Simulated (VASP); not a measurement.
## Single-point calculation, with input and output: ZnCu₂SnS₄ (part 1 of 2)

System: ZnCu₂SnS₄ (8 atoms in the cell).
Method: Kohn-Sham DFT of a periodic cell, PBE, VASP PAW PBE potentials, recommended, no spin polarisation (VASP 6.6.1).

The structure derives from an entry of the Crystallography Open Database.

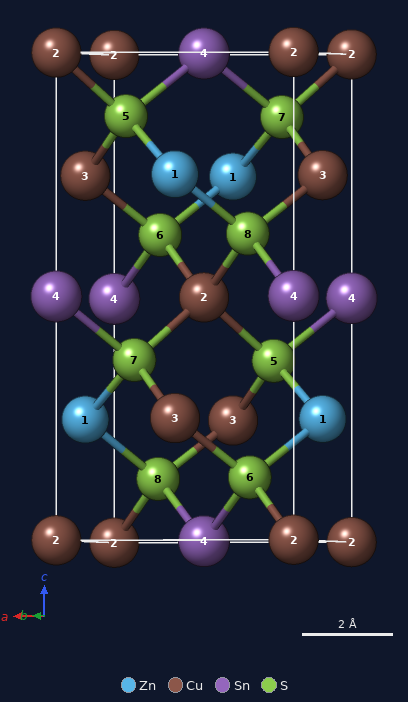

*The structure as given in the input (ball-and-stick view of the cell 2 times as large as that of the calculation, set on its symmetry axes, seen at an oblique angle; atoms are numbered from 1 in the order of the input).*

Near neighbours in the crystal (not all of them lie inside the picture): Zn has 4 S at 2.37 Å; Cu has 4 S at 2.32 Å; Sn has 4 S at 2.47 Å; S has 2 Cu at 2.32 Å, 1 Sn at 2.47 Å and 1 Zn at 2.37 Å.

**INCAR**
```
SYSTEM = ZnCu2SnS4
PREC = Normal
ENCUT = 450
EDIFF = 1E-6
ISMEAR = 1
SIGMA = 0.1
LREAL = Auto
LASPH = .TRUE.
NELM = 80
ALGO = Normal
ISIF = 2
LWAVE = .FALSE.
LCHARG = .FALSE.
GGA = PE
NBANDS = 46
ICORELEVEL = 1
```

**KPOINTS**
```
regular mesh
0
G
  6 6 6
  0 0 0
```

**POSCAR**
```
ZnCu2SnS4
1.0
    0.0000000000     -5.4739640000      0.0000000000
   -5.4739640000      0.0000000000      0.0000000000
    2.7369820000      2.7369820000     -5.4646820000
Zn Cu Sn S
1 2 1 4
Direct
    0.7500000000      0.2500000000      0.5000000000
    0.0000000000      0.0000000000      0.0000000000
    0.2500000000      0.7500000000      0.5000000000
    0.5000000000      0.5000000000      0.0000000000
    0.6287320000      0.1051070000      0.7414250000
    0.8948930000      0.8873070000      0.2585750000
    0.1126930000      0.6363180000      0.7414250000
    0.3636820000      0.3712680000      0.2585750000
```

Run on 1 thread of Intel Xeon (Granite Rapids), 96 GiB of memory available, shared host.

Command:
```bash
cat potpaw_PBE.64/Zn/POTCAR potpaw_PBE.64/Cu/POTCAR potpaw_PBE.64/Sn_d/POTCAR potpaw_PBE.64/S/POTCAR > POTCAR
mpirun -np 1 vasp_std > vasp.out
```

**OSZICAR**
```
N       E                     dE             d eps       ncg     rms          rms(c)
DAV:   1     0.694735751149E+03    0.69474E+03   -0.29429E+04  3324   0.179E+03
DAV:   2     0.858458557368E+02   -0.60889E+03   -0.58588E+03  3312   0.473E+02
DAV:   3    -0.262952032314E+02   -0.11214E+03   -0.10948E+03  4120   0.196E+02
DAV:   4    -0.346995267328E+02   -0.84043E+01   -0.83049E+01  4360   0.546E+01
DAV:   5    -0.350989477570E+02   -0.39942E+00   -0.39883E+00  4950   0.127E+01    0.172E+01
DAV:   6    -0.349498658679E+02    0.14908E+00   -0.38739E+01  5106   0.974E+01    0.128E+01
DAV:   7    -0.324685722918E+02    0.24813E+01   -0.10943E+01  4488   0.821E+01    0.799E+00
DAV:   8    -0.327430117653E+02   -0.27444E+00   -0.44459E+00  5296   0.245E+01    0.424E+00
DAV:   9    -0.326147413148E+02    0.12827E+00   -0.16020E+00  4624   0.216E+01    0.107E+00
DAV:  10    -0.325979842386E+02    0.16757E-01   -0.13305E-01  4850   0.766E+00    0.301E-01
DAV:  11    -0.325993072903E+02   -0.13231E-02   -0.24602E-02  5194   0.260E+00    0.258E-01
DAV:  12    -0.326000216807E+02   -0.71439E-03   -0.29419E-03  5016   0.799E-01    0.103E-01
DAV:  13    -0.326001429316E+02   -0.12125E-03   -0.57364E-04  4258   0.250E-01    0.594E-02
DAV:  14    -0.326000960935E+02    0.46838E-04   -0.22231E-04  4986   0.267E-01    0.250E-02
DAV:  15    -0.326001090161E+02   -0.12923E-04   -0.52989E-05  4270   0.443E-02    0.147E-02
DAV:  16    -0.326001101277E+02   -0.11116E-05   -0.13965E-05  4248   0.621E-02    0.382E-03
DAV:  17    -0.326001107106E+02   -0.58296E-06   -0.38027E-06  3220   0.209E-02
   1 F= -.32600111E+02 E0= -.32600366E+02  d E =0.765976E-03
```

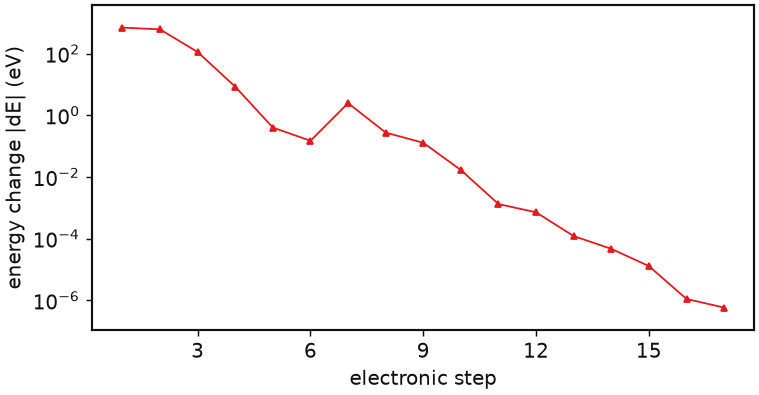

*Convergence of the self-consistent field: energy change |dE| against the electronic step.*

It takes 17 electronic steps. The density is held fixed in the first few steps, and dE rises again when its update begins.

**Parts of OUTCAR**
```
SYSTEM = ZnCu2SnS4
   PREC = Normal
   ENCUT = 450
   EDIFF = 1E-6
   ISMEAR = 1
   LREAL = Auto
   LASPH = .TRUE.
   NELM = 80
   ISIF = 2
   GGA = PE

 ion  position               nearest neighbor table
   1  0.750  0.250  0.500-   5 2.37   6 2.37   7 2.37   8 2.37
   2  0.000  0.000  0.000-   5 2.32   6 2.32   7 2.32   8 2.32
   3  0.250  0.750  0.500-   6 2.32   7 2.32   5 2.32   8 2.32
   4  0.500  0.500  0.000-   5 2.47   6 2.47   7 2.47   8 2.47
   5  0.629  0.105  0.741-   3 2.32   2 2.32   1 2.37   4 2.47
   6  0.895  0.887  0.259-   3 2.32   2 2.32   1 2.37   4 2.47
   7  0.113  0.636  0.741-   3 2.32   2 2.32   1 2.37   4 2.47
   8  0.364  0.371  0.259-   3 2.32   2 2.32   1 2.37   4 2.47

  LATTYP: Found a body centered tetragonal cell.
 ALAT       =     5.4739640000
 C/A-ratio  =     1.9966086733

  Lattice vectors:

 A1 = (   2.7369820000,  -2.7369820000,   5.4646820000)
 A2 = (  -2.7369820000,   2.7369820000,   5.4646820000)
 A3 = (  -2.7369820000,  -2.7369820000,  -5.4646820000)

Analysis of symmetry for initial positions (statically):
=====================================================================
 Subroutine PRICEL returns:
 Original cell was already a primitive cell.

 Routine SETGRP: Setting up the symmetry group for a
 body centered tetragonal supercell.

 Subroutine GETGRP returns: Found  4 space group operations
 (whereof  4 operations were pure point group operations)
 out of a pool of 16 trial point group operations.

The static configuration has the point symmetry S_4 .

Analysis of symmetry for dynamics (positions and initial velocities):
=====================================================================
 Subroutine PRICEL returns:
 Original cell was already a primitive cell.

 Routine SETGRP: Setting up the symmetry group for a
 body centered tetragonal supercell.

 Subroutine GETGRP returns: Found  4 space group operations
 (whereof  4 operations were pure point group operations)
 out of a pool of 16 trial point group operations.

The dynamic configuration has the point symmetry S_4 .

 Subroutine INISYM returns: Found  4 space group operations
 (whereof  4 operations are pure point group operations),
 and found     1 'primitive' translations

----------------------------------------------------------------------------------------

                                     Primitive cell

  volume of cell :     163.7453

  direct lattice vectors                    reciprocal lattice vectors
     0.000000000 -5.473964000  0.000000000     0.000000000 -0.182682970 -0.091496632
    -5.473964000  0.000000000  0.000000000    -0.182682970  0.000000000 -0.091496632
     2.736982000  2.736982000 -5.464682000     0.000000000  0.000000000 -0.182993265

  length of vectors
     5.473964000  5.473964000  6.696632758     0.204315201  0.204315201  0.182993265

  position of ions in fractional coordinates (direct lattice)
     0.750000000  0.250000000  0.500000000
     0.000000000  0.000000000  0.000000000
     0.250000000  0.750000000  0.500000000
     0.500000000  0.500000000  0.000000000
     0.628732000  0.105107000  0.741425000
     0.894893000  0.887307000  0.258575000
     0.112693000  0.636318000  0.741425000
     0.363682000  0.371268000  0.258575000

  ion indices of the primitive-cell ions
   primitive index   ion index
                 1           1
                 2           2
                 3           3
                 4           4
                 5           5
                 6           6
                 7           7
                 8           8

----------------------------------------------------------------------------------------

 KPOINTS: regular mesh

Automatic generation of k-mesh.
 Grid dimensions read from file:
 generate k-points for:    6    6    6

 Generating k-lattice:

  Cartesian coordinates                     Fractional coordinates (reciprocal lattice)
     0.000000000 -0.030447162 -0.015249439     0.166666667  0.000000000  0.000000000
    -0.030447162  0.000000000 -0.015249439     0.000000000  0.166666667  0.000000000
     0.000000000  0.000000000 -0.030498877     0.000000000  0.000000000  0.166666667

  Length of vectors
     0.034052533  0.034052533  0.030498877

  Shift w.r.t. Gamma in fractional coordinates (k-lattice)
     0.000000000  0.000000000  0.000000000

 Subroutine IBZKPT returns following result:
 ===========================================

 Found     36 irreducible k-points:

 Following reciprocal coordinates:
            Coordinates               Weight
  0.000000  0.000000  0.000000      1.000000
  0.166667  0.000000  0.000000      8.000000
  0.333333  0.000000  0.000000      8.000000
  0.500000  0.000000  0.000000      4.000000
  0.166667  0.166667  0.000000      8.000000
  0.333333  0.166667 -0.000000      8.000000
  0.166667  0.333333  0.500000      8.000000
  0.500000  0.166667  0.000000      8.000000
  0.166667  0.500000  0.333333      8.000000
 -0.333333  0.166667 -0.000000      8.000000
  0.166667 -0.333333  0.166667      8.000000
 -0.166667  0.166667  0.000000      4.000000
  0.333333  0.333333  0.000000      8.000000
  0.500000  0.333333 -0.000000      8.000000
  0.333333  0.500000  0.166667      8.000000
 -0.333333  0.333333  0.000000      4.000000
  0.500000  0.500000  0.000000      2.000000
  0.000000  0.000000  0.166667      2.000000
  0.166667  0.000000  0.166667      8.000000
  0.333333  0.000000  0.166667      8.000000
  0.500000  0.000000  0.166667      8.000000
 -0.333333  0.000000  0.166667      4.000000
  0.166667  0.166667  0.166667      8.000000
  0.333333  0.166667  0.166667      8.000000
 [... further k-points ...]
   k-points           NKPTS =     36   k-points in BZ     NKDIM =     36   number of bands    NBANDS=     46
   number of dos      NEDOS =    301   number of ions     NIONS =      8
   total plane-waves  NPLWV =  28224
   dimension x,y,z NGX =    28 NGY =   28 NGZ =   36
   dimension x,y,z NGXF=    56 NGYF=   56 NGZF=   72
   ions per type =               1   2   1   4
   NGX,Y,Z   is equivalent  to a cutoff of   8.50,  8.50,  8.94 a.u.
   NGXF,Y,Z  is equivalent  to a cutoff of  17.01, 17.01, 17.87 a.u.
 SYSTEM =  ZnCu2SnS4
   PREC   = normal    normal or accurate (medium, high low for compatibility)
   ISTART =      0    job   : 0-new  1-cont  2-samecut
   ICHARG =      2    charge: 1-file 2-atom 10-const
   ISPIN  =      1    spin polarized calculation?
   LNONCOLLINEAR =      F non collinear calculations
   LSORBIT =      F    spin-orbit coupling
   LASPH  =      T    aspherical Exc in radial PAW
   ENCUT  =  450.0 eV  33.07 Ry    5.75 a.u.   9.47  9.47 11.58*2*pi/ulx,y,z
   NELM   =     80;   NELMIN=  2; NELMDL= -5     # of ELM steps
   EDIFF  = 0.1E-05   stopping-criterion for ELM
   LREAL  =      T    real-space projection
   EDIFFG = 0.1E-04   stopping-criterion for IOM
   NSW    =      0    number of steps for IOM
   IBRION =     -1    ionic relax: 0-MD 1-quasi-New 2-CG
   NFREE  =      0    steps in history (QN), initial steepest desc. (CG)
   ISIF   =      2    stress and relaxation
   ISYM   =      2    0-nonsym 1-usesym 2-fastsym
   POTIM  = 0.5000    time-step for ionic-motion
   TEBEG  =    0.0;   TEEND  =   0.0 temperature during run
   PSTRESS=    0.0 pullay stress
   NELECT =      72.0000    total number of electrons
   NUPDOWN=      -1.0000    fix difference up-down
   EMIN   =  10.00;   EMAX   =-10.00  energy-range for DOS
   EFERMI =   0.00;   METHOD = LEGACY
   ISMEAR =     1;   SIGMA  =   0.10  broadening in eV -4-tet -1-fermi 0-gaus
   EFERMI_NEDOS =   21; number of points for ismear=-14 and -15
   IALGO  =     38    algorithm
   IMIX   =      4    mixing-type and parameters
     AMIX     =   0.40;   BMIX     =  1.00
     AMIX_MAG =   1.60;   BMIX_MAG =  1.00
  volume/ion in A,a.u.               =      20.47       138.13
  Fermi-wavevector in a.u.,A,eV,Ry     =   1.244885  2.352492 21.085491  1.549740
  Thomas-Fermi vector in A             =   2.379132
   LORBIT       =      0    0 simple, 1 ext, 2 COOP (PROOUT), +10 PAW based schemes
   GGA     = PE    functional components
   LHFCALC =     F    Hartree Fock is set to
   AEXX    =    0.0000 exact exchange contribution
   IVDW    =     0    specifies the selected vdW correction
   LEPSILON=     F    determine dielectric tensor
   LRPA    =     F    only Hartree local field effects (RPA)
 non-spin polarized calculation
 Methfessel and Paxton  Order N= 1 SIGMA  =   0.10
  energy-cutoff  :      450.00
  volume of cell :      163.75
 maximum number of plane-waves:      3578
   NGX = 19   NGY = 19   NGZ = 23

 number of electron      71.9999880 magnetization

 Free energy of the ion-electron system (eV)
  ---------------------------------------------------
  ext. energy  EPLUGINS =         0.00000000
  ---------------------------------------------------
  free energy    TOTEN  =       -32.60011071 eV

  energy without entropy =      -32.60087669  energy(sigma->0) =      -32.60036604

 the core state eigenenergies are
   1-  1s  -9516.5893  2s  -1150.1063  2p   -995.7585  3s   -121.2593  3p    -75.4289

   2-  1s  -8842.8681  2s  -1055.1322  2p   -909.5933  3s   -107.0257  3p    -64.4169

   3-  1s  -8842.8511  2s  -1055.1179  2p   -909.5788  3s   -107.0101  3p    -64.4013

   4-  1s -28998.7817  2s  -4370.2520  2p  -3921.8718  3s   -836.5289  3p   -690.0761
       3d   -464.7826  4s   -125.5209  4p    -81.3084
   5-  1s  -2395.3639  2s   -201.3763  2p   -146.1539
   6-  1s  -2395.3639  2s   -201.3763  2p   -146.1539
   7-  1s  -2395.3639  2s   -201.3763  2p   -146.1539
   8-  1s  -2395.3639  2s   -201.3763  2p   -146.1539

 E-fermi :   4.6772     XC(G=0):  -9.6862

 val. band max:        4.6721545782   @ k =   0.0000   0.0000   0.0000
 cond. band min:       4.7491651946   @ k =   0.0000   0.0000   0.0000
 fundamental gap:      0.0770106164
 Fermi energy:         4.6771980704
```

(Continued in part 2 of 2.)

Timing: the PBE single point behind this (8 atoms in its input) needed 73 s of wall time on one MPI rank of Intel Xeon 6975P-C (Granite Rapids). The machine was shared, so the time is rough.

Refining the calculation:

There is a warning in the output of the VASP run above:

```
You have a (more or less) 'small supercell' and for smaller cells
it is recommended to use the reciprocal-space projection scheme!
The real-space optimization is not efficient for small cells and it
is also less accurate ...
Therefore, set LREAL=.FALSE. in the INCAR file.
```

LREAL = Auto evaluates the projectors on a real-space grid. That approximation is meant to save time in large cells, and LREAL = .FALSE. avoids its error.

So the calculation was run again with this line in the INCAR, all else as before:

```
LREAL = .FALSE.
```

The warning no longer appears.

|  | first run | second run |
| --- | --- | --- |
| energy per atom, σ → 0 (eV) | -4.0750 | -4.0746 |
| pressure (GPa) | -0.13 | -0.13 |

Here the values hardly move, which could only be known by checking.

Both runs used VASP 6.6.1, the later one in a build with local bug fixes. The second took 185 s on one core of an Intel Xeon Platinum 8375C, on a shared host.
